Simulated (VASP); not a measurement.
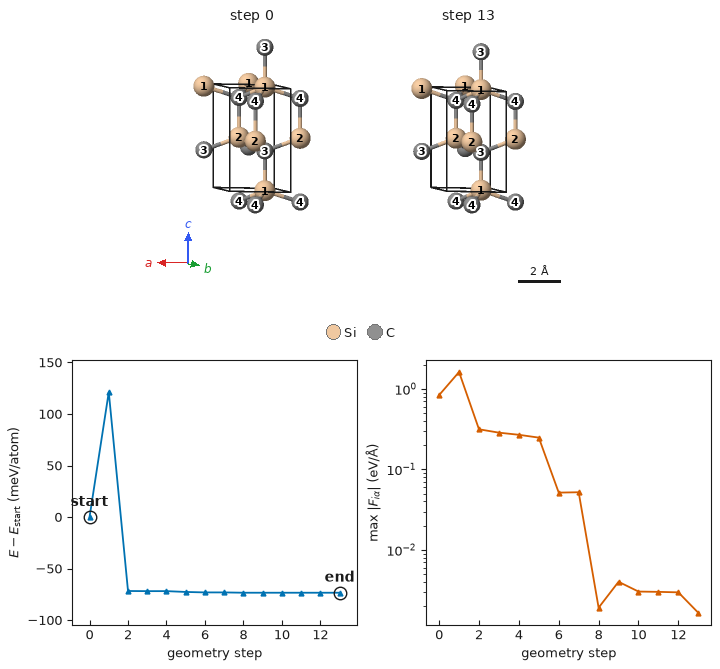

First and last geometry of a relaxation of crystalline SiC (set up in P6_3mc), with the history of the run. A ball-and-stick model of the cell of the calculation, seen from a free direction.

The run lets cell and atoms move.

Method: Kohn-Sham DFT of a periodic cell, PBE, VASP PAW PBE potentials, recommended (VASP 6.6.1).

The input:
```
SYSTEM = SiC
PREC = Accurate
ENCUT = 200
EDIFF = 1E-7
ISMEAR = 0
SIGMA = 0.02
LREAL = .False.
LASPH = .True.
NELM = 80
ALGO = Normal
ISIF = 3
LWAVE = .False.
LCHARG = .False.
GGA = PE
IBRION = 2
NSW = 80
EDIFFG = -0.002
```

Run as
```bash
cat potpaw_PBE.64/Si/POTCAR potpaw_PBE.64/C/POTCAR > POTCAR
mpirun -np 1 vasp_std > vasp.out
```

### Did the run converge, and what did it change?

It converged. After 13 geometry steps the energy has fallen by 73.4 meV per atom. The largest force component goes from 0.84 to 0.0017 eV/Å. The pressure goes from −22.33 to 0.00 GPa. The largest moves relative to the cell, 0.023 Å, are those of Si1, Si2, C3 and C4. Si1 goes along +c. Largest moves by element: Si 0.023 Å, C 0.023 Å. The volume changes by −8.1 %, with a = b 3.076 → 2.991 Å (−2.8 %), c 5.048 → 4.907 Å (−2.8 %). Among the contacts that change: Si1–C3 1.943 → 1.843 Å, Si1–C4 1.868 → 1.831 Å. The space group stays P6_3mc (No. 186). At step 1 the optimiser overshot: the energy rose above the start, and later steps came back.

```
step  E − E(0), meV/atom  largest force component, eV/Å  pressure, GPa  volume, Å³/atom
   0                0.00                         0.8394         -22.33           10.341
   1              121.29                         1.6252          52.93            8.329
   2              -71.70                         0.3157          -0.31            9.511
   3              -71.83                         0.2867           0.64            9.482
   4              -71.82                         0.2697           1.19            9.466
   5              -72.62                         0.2487           0.04            9.502
   6              -73.07                         0.0516           0.46            9.488
   7              -73.08                         0.0521          -0.78            9.527
   8              -73.37                         0.0019          -0.17            9.508
   9              -73.37                         0.0040           0.15            9.498
  10              -73.38                         0.0030           0.01            9.502
  11              -73.38                         0.0030           0.00            9.502
  12              -73.38                         0.0030           0.00            9.503
  13              -73.38                         0.0017           0.00            9.502
```

Timing: the PBE cell relaxation behind this (4 atoms in its input) took 63 s of wall time on one MPI rank of Intel Xeon Platinum 8259CL (Skylake/Cascade Lake). The host was shared, so the time is rough.

Follow-up:

A setting needs another look in the VASP run above. ENCUT = 200 eV lies below the default cutoff (ENMAX) of the C potential. An incomplete basis shows most in the stress, where it acts as a false pressure (Pulay stress), and so also in a relaxed cell. The usual choice for stresses is about 1.3 times the largest ENMAX.

So the calculation was run again with this line in the INCAR, all else as before:

```
ENCUT = 520
```

|  | first run | second run |
| --- | --- | --- |
| relaxed volume per atom (Å³) | 9.50 | 10.50 |
| relaxed length of the first cell vector (Å) | 2.991 | 3.092 |
| relaxed length of the third cell vector (Å) | 4.907 | 5.074 |
| gap on the k mesh (eV) | 1.96 | 2.30 |

With the change the relaxed volume per atom grows by 1.00 Å³ (11 %) and the gap rises by 0.34 eV. As far as this setting goes, the second run's values are the better ones. The other settings and the input cell are as before, and weren't tested.

Both runs used VASP 6.6.1, the later one in a build with local bug fixes that don't change this comparison. The second took 89 s on one core of an Intel Xeon Platinum 8375C, on a shared host.
